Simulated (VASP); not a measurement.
Geometry relaxation of WC (part 3 of 3)

The same run, continued: WC (P-6m2, 2 atoms in the cell); Kohn-Sham DFT of a periodic cell, PBE, VASP PAW PBE potentials, recommended, no spin polarisation (VASP 6.6.1); cutoff 200 eV, 18×18×14 k-mesh, Gaussian smearing of 0.1 eV. The structure derives from an entry of the Crystallography Open Database.

Geometry of the input (Å; fractional positions):
```
2.9065  0.0000  0.0000
-1.4532  2.5171  0.0000
0.0000  0.0000  2.8366
W  0.0000  0.0000  0.0000
C  0.6667  0.3333  0.5000
```

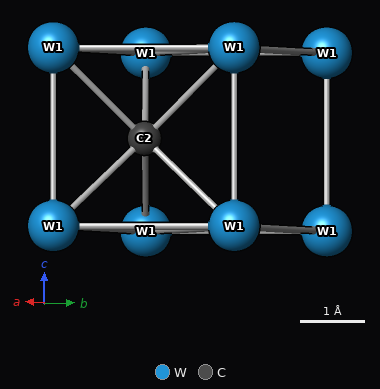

Fig. 1: The geometry at step 5, counting from 0 (ball-and-stick view of the cell of the calculation, seen at an oblique angle; atoms are numbered from 1 in the order of the input).

Trajectory as extended XYZ (Å, eV, eV/Å), 10 frames, from step=0 to step=9:
```
2
Lattice="2.9065 0.0000 0.0000 -1.4532 2.5171 0.0000 0.0000 0.0000 2.8366" Properties=species:S:1:pos:R:3:forces:R:3 step=0 energy=-22.57913
W     0.0000    0.0000    0.0000    0.0000   0.0000   0.0000
C     1.4532    0.8390    1.4183    0.0000   0.0000   0.0000
2
Lattice="2.6913 0.0000 -0.0000 -1.3457 2.3307 -0.0000 0.0000 0.0000 2.6376" Properties=species:S:1:pos:R:3:forces:R:3 step=1 energy=-21.48083
W     2.6913    0.0000    0.0000    0.0000   0.0000   0.0000
C     1.3457    0.7769    1.3188    0.0000   0.0000   0.0000
2
Lattice="2.8639 0.0000 -0.0000 -1.4320 2.4802 -0.0000 0.0000 0.0000 2.7972" Properties=species:S:1:pos:R:3:forces:R:3 step=2 energy=-22.65062
W     0.0000    0.0000    2.7972    0.0000   0.0000   0.0000
C     1.4320    0.8267    1.3986    0.0000   0.0000   0.0000
2
Lattice="2.8610 0.0000 -0.0000 -1.4305 2.4777 -0.0000 0.0000 0.0000 2.7945" Properties=species:S:1:pos:R:3:forces:R:3 step=3 energy=-22.65105
W     2.8610    0.0000    0.0000    0.0000   0.0000   0.0000
C     1.4305    0.8259    1.3972    0.0000   0.0000   0.0000
2
Lattice="2.8600 0.0000 -0.0000 -1.4300 2.4769 -0.0000 0.0000 0.0000 2.7936" Properties=species:S:1:pos:R:3:forces:R:3 step=4 energy=-22.65105
W     0.0000    0.0000    0.0000    0.0000   0.0000   0.0000
C     1.4300    0.8256    1.3968    0.0000   0.0000   0.0000
2
Lattice="2.8501 0.0000 -0.0000 -1.4250 2.4682 0.0000 0.0000 0.0000 2.8112" Properties=species:S:1:pos:R:3:forces:R:3 step=5 energy=-22.65054
W     0.0000    0.0000    0.0000    0.0000   0.0000   0.0000
C     1.4250    0.8227    1.4056    0.0000   0.0000   0.0000
2
Lattice="2.8558 0.0000 -0.0000 -1.4279 2.4732 0.0000 0.0000 0.0000 2.8011" Properties=species:S:1:pos:R:3:forces:R:3 step=6 energy=-22.65172
W     0.0000    0.0000    0.0000    0.0000   0.0000   0.0000
C     1.4279    0.8244    1.4006    0.0000   0.0000   0.0000
2
Lattice="2.8557 0.0000 -0.0000 -1.4279 2.4731 0.0000 0.0000 0.0000 2.8013" Properties=species:S:1:pos:R:3:forces:R:3 step=7 energy=-22.65172
W     0.0000    0.0000    0.0000    0.0000   0.0000   0.0000
C     1.4279    0.8244    1.4006    0.0000   0.0000   0.0000
2
Lattice="2.8570 0.0000 -0.0000 -1.4285 2.4743 -0.0000 0.0000 0.0000 2.8025" Properties=species:S:1:pos:R:3:forces:R:3 step=8 energy=-22.65169
W     2.8570    0.0000    2.8025    0.0000   0.0000   0.0000
C     1.4285    0.8248    1.4013    0.0000   0.0000   0.0000
2
Lattice="2.8561 0.0000 -0.0000 -1.4280 2.4734 0.0000 0.0000 0.0000 2.8016" Properties=species:S:1:pos:R:3:forces:R:3 step=9 energy=-22.65172
W     0.0000    0.0000    0.0000    0.0000   0.0000   0.0000
C     1.4280    0.8245    1.4008    0.0000   0.0000   0.0000
```

The PBE cell relaxation behind this (2 atoms in its input) took 39 s of wall time on one MPI rank of Intel Xeon 6975P-C (Granite Rapids). Command: `mpirun -np 1 vasp_std > vasp.out`. The host was shared, so the time is rough.

Checking the settings:

A setting needs another look in the VASP run above. ENCUT = 200 eV lies below the default cutoff (ENMAX) of the C potential. An incomplete basis shows most in the stress, where it acts as a false pressure (Pulay stress), and so also in a relaxed cell. The usual choice for stresses is about 1.3 times the largest ENMAX.

So the calculation was run again with this line in the INCAR, all else as before:

```
ENCUT = 520
```

|  | first run | second run |
| --- | --- | --- |
| relaxed volume per atom (Å³) | 9.90 | 10.55 |
| relaxed length of the first cell vector (Å) | 2.856 | 2.924 |
| relaxed length of the third cell vector (Å) | 2.802 | 2.850 |

With the change the relaxed volume per atom grows by 0.65 Å³ (6.6 %). As far as this setting goes, the second run's values are the better ones. The other settings and the input cell are as before, and weren't tested.

Both runs used VASP 6.6.1, the later one in a build with local bug fixes that don't change this comparison. The second took 140 s on one core of an Intel Xeon 6975P-C, on a shared host.
